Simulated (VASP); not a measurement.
# Workfunction calculation of Al (part 2 of 2)

The same run, continued: Al (slab, 9 atoms in the cell); Kohn-Sham DFT of a periodic cell, PBEsol, VASP PAW PBE potentials, recommended, no spin polarisation (VASP 6.6.1); cutoff 520 eV, 18×18×1 k-mesh, methfessel-paxton of 0.2 eV. 

Geometry of the input (Å; fractional positions):
```
2.8390  0.0000  0.0000
1.4195  2.4587  0.0000
0.0000  0.0000  33.5445
Al 0.3333  0.3333  0.2234
Al 0.6667  0.6667  0.2930
Al 0.0000  0.0000  0.3616
Al 0.3333  0.3333  0.4310
Al 0.6667  0.6667  0.5000
Al 0.0000  0.0000  0.5690
Al 0.3333  0.3333  0.6384
Al 0.6667  0.6667  0.7070
Al 0.0000  0.0000  0.7766
```

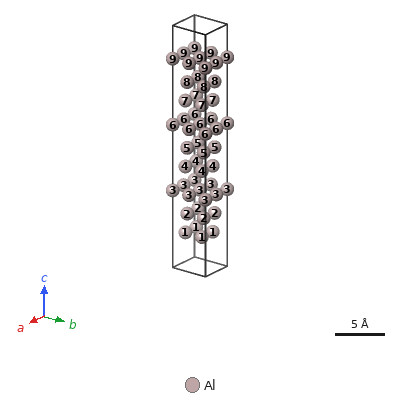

Figure 1. The structure (spheres-only view of the 2 × 2 repeat of the cell, with the vacuum cut short, seen slightly off an axis; atoms are numbered from 1 in the order of the input).

**Parts of OUTCAR, continued**
```
   k-points           NKPTS =     37   k-points in BZ     NKDIM =     37   number of bands    NBANDS=     18
   number of dos      NEDOS =    301   number of ions     NIONS =      9
   total plane-waves  NPLWV = 144000
   dimension x,y,z NGX =    24 NGY =   24 NGZ =  250
   dimension x,y,z NGXF=    48 NGYF=   48 NGZF=  500
   ions per type =               9
   NGX,Y,Z   is equivalent  to a cutoff of  14.05, 14.05, 12.39 a.u.
   NGXF,Y,Z  is equivalent  to a cutoff of  28.11, 28.11, 24.78 a.u.
 SYSTEM =  unknown system
   PREC   = accura    normal or accurate (medium, high low for compatibility)
   ISTART =      0    job   : 0-new  1-cont  2-samecut
   ICHARG =      2    charge: 1-file 2-atom 10-const
   ISPIN  =      1    spin polarized calculation?
   LNONCOLLINEAR =      F non collinear calculations
   LSORBIT =      F    spin-orbit coupling
   LASPH  =      T    aspherical Exc in radial PAW
   ENCUT  =  520.0 eV  38.22 Ry    6.18 a.u.   5.28  5.28 62.37*2*pi/ulx,y,z
   NELM   =     80;   NELMIN=  2; NELMDL= -5     # of ELM steps
   EDIFF  = 0.1E-05   stopping-criterion for ELM
   LREAL  =      F    real-space projection
   EDIFFG = 0.1E-04   stopping-criterion for IOM
   NSW    =      0    number of steps for IOM
   IBRION =     -1    ionic relax: 0-MD 1-quasi-New 2-CG
   NFREE  =      0    steps in history (QN), initial steepest desc. (CG)
   ISIF   =      2    stress and relaxation
   ISYM   =      2    0-nonsym 1-usesym 2-fastsym
   POTIM  = 0.5000    time-step for ionic-motion
   TEBEG  =    0.0;   TEEND  =   0.0 temperature during run
   PSTRESS=    0.0 pullay stress
   NELECT =      27.0000    total number of electrons
   NUPDOWN=      -1.0000    fix difference up-down
   EMIN   =  10.00;   EMAX   =-10.00  energy-range for DOS
   EFERMI =   0.00;   METHOD = LEGACY
   ISMEAR =     1;   SIGMA  =   0.20  broadening in eV -4-tet -1-fermi 0-gaus
   EFERMI_NEDOS =   21; number of points for ismear=-14 and -15
   IALGO  =     68    algorithm
   IMIX   =      4    mixing-type and parameters
     AMIX     =   0.40;   BMIX     =  1.00
     AMIX_MAG =   1.60;   BMIX_MAG =  1.00
  volume/ion in A,a.u.               =      26.02       175.57
  Fermi-wavevector in a.u.,A,eV,Ry     =   0.796829  1.505788  8.638834  0.634936
  Thomas-Fermi vector in A             =   1.903428
   LORBIT       =      0    0 simple, 1 ext, 2 COOP (PROOUT), +10 PAW based schemes
   GGA     = PS    functional components
   LHFCALC =     F    Hartree Fock is set to
   AEXX    =    0.0000 exact exchange contribution
   IVDW    =     0    specifies the selected vdW correction
   LEPSILON=     F    determine dielectric tensor
   LRPA    =     F    only Hartree local field effects (RPA)
 non-spin polarized calculation
 RMM-DIIS sequential band-by-band and
 Methfessel and Paxton  Order N= 1 SIGMA  =   0.20
  energy-cutoff  :      520.00
  volume of cell :      234.15
 maximum number of plane-waves:      6347
 NGX is ok and might be reduce to    24
   NGX = 11   NGY = 11   NGZ =125

 number of electron      27.0000000 magnetization

 Free energy of the ion-electron system (eV)
  ---------------------------------------------------
  ext. energy  EPLUGINS =         0.00000000
  ---------------------------------------------------
  free energy    TOTEN  =       -36.00466695 eV

  energy without entropy =      -36.00760005  energy(sigma->0) =      -36.00564465

 E-fermi :   3.5349     XC(G=0):  -6.9737

 val. band max:        3.5282826100   @ k =  -0.4444   0.2222   0.0000
 cond. band min:       3.5529721970   @ k =   0.5000   0.1667   0.0000
 fundamental gap:      0.0246895870
 Fermi energy:         3.5348990092

 k-point     1 :       0.0000    0.0000    0.0000
  band No.  band energies     occupation
      1      -7.6182      2.00000
      2      -7.3863      2.00000
      3      -6.9935      2.00000
      4      -6.4386      2.00000
      5      -5.7633      2.00000
      6      -4.9613      2.00000
      7      -3.9955      2.00000
      8      -2.8972      2.00000
      9      -1.6412      2.00000
     10      -0.4912      2.00000
     11       0.9929      2.00000
     12       2.4860      2.00000
     13       4.0046     -0.00444
     14       5.4709     -0.00000
     15       6.7001     -0.00000
     16       7.5809      0.00000
     17       7.7649      0.00000
     18       9.1948      0.00000

 k-point     2 :       0.0556   -0.0000    0.0000
  band No.  band energies     occupation
      1      -7.5427      2.00000
      2      -7.3109      2.00000
      3      -6.9183      2.00000
      4      -6.3637      2.00000
      5      -5.6886      2.00000
      6      -4.8870      2.00000
      7      -3.9216      2.00000
      8      -2.8238      2.00000
      9      -1.5676      2.00000
     10      -0.4207      2.00000
     11       1.0637      2.00000
     12       2.5558      2.00000
     13       4.0733     -0.00094
     14       5.5387     -0.00000
     15       6.7696     -0.00000
     16       7.6519      0.00000
     17       7.8372      0.00000
     18       9.2601      0.00000

 k-point     3 :       0.1111   -0.0000    0.0000
  band No.  band energies     occupation
      1      -7.3164      2.00000
      2      -7.0850      2.00000
      3      -6.6930      2.00000
      4      -6.1391      2.00000
      5      -5.4650      2.00000
      6      -4.6645      2.00000
      7      -3.7004      2.00000
      8      -2.6039      2.00000
      9      -1.3474      2.00000
     10      -0.2093      2.00000
     11       1.2753      2.00000
     12       2.7643      2.00000
     13       4.2776     -0.00000
     14       5.7389     -0.00000
     15       6.9737     -0.00000
     16       7.8607      0.00000
     17       8.0507      0.00000
     18      10.9729      0.00000

 k-point     4 :       0.1667   -0.0000    0.0000
  band No.  band energies     occupation
      1      -6.9402      2.00000
      2      -6.7093      2.00000
      3      -6.3182      2.00000
      4      -5.7656      2.00000
      5      -5.0931      2.00000
      6      -4.2946      2.00000
      7      -3.3327      2.00000
      8      -2.2384      2.00000
      9      -0.9821      2.00000
     10       0.1426      2.00000
     11       1.6257      2.00000
     12       3.1073      2.00998
     13       4.6086     -0.00000
     14       6.0516     -0.00000
     15       7.2732     -0.00000
     16       8.1301      0.00000
     17       8.7823      0.00000
     18       9.0890      0.00000

 k-point     5 :       0.2222   -0.0000    0.0000
  band No.  band energies     occupation
      1      -6.4151      2.00000
      2      -6.1850      2.00000
      3      -5.7953      2.00000
      4      -5.2445      2.00000
      5      -4.5743      2.00000
      6      -3.7786      2.00000
      7      -2.8199      2.00000
      8      -1.7294      2.00000
      9      -0.4751      2.00000
     10       0.6334      2.00000
     11       2.1087      2.00000
     12       3.5687      0.71844
     13       5.0120     -0.00000
     14       6.2014     -0.00000
     15       6.8197     -0.00000
     16       6.9970     -0.00000
     17       7.2452     -0.00000
     18       7.6584      0.00000

 [... the levels of 18 k-points are left out ...]

 k-point    24 :       0.5000    0.1111    0.0000
  band No.  band energies     occupation
      1      -2.6503      2.00000
      2      -2.4269      2.00000
      3      -2.0487      2.00000
      4      -1.5153      2.00000
      5      -0.8729      2.00000
      6      -0.1712      2.00000
      7      -0.0101      2.00000
      8       0.1648      2.00000
      9       0.5047      2.00000
     10       0.7395      2.00000
     11       1.0193      2.00000
     12       1.6429      2.00000
     13       2.2011      2.00000
     14       2.6644      2.00000
     15       3.3162      2.06461
     16       3.5145      1.17203
     17       4.2616     -0.00000
     18       4.5195     -0.00000

 [... further k-points ...]

------------------------ aborting loop because EDIFF is reached ----------------------------------------

  FORCE on cell =-STRESS in cart. coord.  units (eV):
  Direction    XX          YY          ZZ          XY          YZ          ZX
  --------------------------------------------------------------------------------------
  -------------------------------------------------------------------------------------
  Total       -1.2225383     -1.2225383      0.1208926      0.0000000      0.0000000     -0.0000000
  in kB       -8.3652731     -8.3652731      0.8272130      0.0000000      0.0000000     -0.0000000
  external PRESSURE =      -5.3011110 kB  Pullay stress =       0.0000000 kB

 VOLUME and BASIS-vectors are now :
 -----------------------------------------------------------------------------
  energy-cutoff  :      520.00
  volume of cell :      234.15
      direct lattice vectors                 reciprocal lattice vectors
     2.839033726  0.000000000  0.000000000     0.352232519 -0.203361539  0.000000000
     1.419516863  2.458675329  0.000000000     0.000000000  0.406723079  0.000000000
     0.000000000  0.000000000 33.544490646     0.000000000  0.000000000  0.029811155

 POSITION                                       TOTAL-FORCE (eV/Angst)
 -----------------------------------------------------------------------------------
      1.41952      0.81956      7.49314        -0.000000     -0.000000     -0.013312
      2.83903      1.63912      9.82783        -0.000000     -0.000000     -0.000908
      0.00000      0.00000     12.13126        -0.000000     -0.000000      0.016285
      1.41952      0.81956     14.45634        -0.000000      0.000000     -0.004833
      2.83903      1.63912     16.77225        -0.000000     -0.000000     -0.000000
      0.00000      0.00000     19.08815        -0.000000     -0.000000      0.004833
      1.41952      0.81956     21.41323         0.000000      0.000000     -0.016285
      2.83903      1.63912     23.71666         0.000000      0.000000      0.000908
      0.00000      0.00000     26.05135         0.000000      0.000000      0.013312
 -----------------------------------------------------------------------------------
    total drift:                               -0.000000     -0.000000      0.000000

  FREE ENERGIE OF THE ION-ELECTRON SYSTEM (eV)
  ---------------------------------------------------
  free  energy   TOTEN  =       -36.0046669505 eV

  energy  without entropy=      -36.0076000497  energy(sigma->0) =      -36.00564465
```

**CONTCAR**
```
Al
   1.00000000000000
     2.8390337264999999    0.0000000000000000    0.0000000000000000
     1.4195168631999999    2.4586753293000001    0.0000000000000000
     0.0000000000000000    0.0000000000000000   33.5444906463999999
  Al
     9
Direct
     0.3333333332999970    0.3333333332999970    0.2233791964505158
     0.6666666667000030    0.6666666667000030    0.2929788745185533
     0.0000000000000000    0.0000000000000000    0.3616469413037251
     0.3333333332999970    0.3333333332999970    0.4309601897153996
     0.6666666667000030    0.6666666667000030    0.5000000000000000
     0.0000000000000000    0.0000000000000000    0.5690398102846004
     0.3333333332999970    0.3333333332999970    0.6383530586962749
     0.6666666667000030    0.6666666667000030    0.7070211254814467
     0.0000000000000000    0.0000000000000000    0.7766208035494842

  0.00000000E+00  0.00000000E+00  0.00000000E+00
  0.00000000E+00  0.00000000E+00  0.00000000E+00
  0.00000000E+00  0.00000000E+00  0.00000000E+00
  0.00000000E+00  0.00000000E+00  0.00000000E+00
  0.00000000E+00  0.00000000E+00  0.00000000E+00
  0.00000000E+00  0.00000000E+00  0.00000000E+00
  0.00000000E+00  0.00000000E+00  0.00000000E+00
  0.00000000E+00  0.00000000E+00  0.00000000E+00
  0.00000000E+00  0.00000000E+00  0.00000000E+00
```

Cost: the VASP run behind this needed 59 s on 8 MPI ranks of Intel Xeon Platinum 8488C (Sapphire Rapids). Command: `mpirun -np 8 vasp_std > vasp.out`. The host was shared with other jobs.

Refining the calculation:

The output of the VASP run above holds a warning:

```
Your highest band is occupied at some k-points! Unless you are
performing a calculation for an insulator or semiconductor, without
unoccupied bands, you have included TOO FEW BANDS!! Please increase
the parameter NBANDS in file INCAR to ensure that the highest band
is unoccupied at all k-points. It is always recommended to include
a few unoccupied bands to accelerate the convergence of
molecular-dynamics runs (even for insulators or semiconductors),
since the presence of unoccupied bands improves wavefunction
prediction and helps to suppress 'band-crossings'.
```

With 18 bands the highest one wasn't always empty. A run without an empty band can't tell whether further states should be occupied, and if they should, its results are off.

The run was repeated with this line in the INCAR, all else as before:

```
NBANDS = 26
```

The warning no longer appears.

|  | first run | second run |
| --- | --- | --- |
| energy per atom, σ → 0 (eV) | -4.0006 | -4.0006 |
| largest force on an atom (eV/Å) | 0.016 | 0.016 |

Here the values hardly move, which could only be known by checking.

Both runs used VASP 6.6.1, the later one in a build with local bug fixes. The second took 6.3 min on one core of an Intel Xeon 6975P-C, on a shared host.
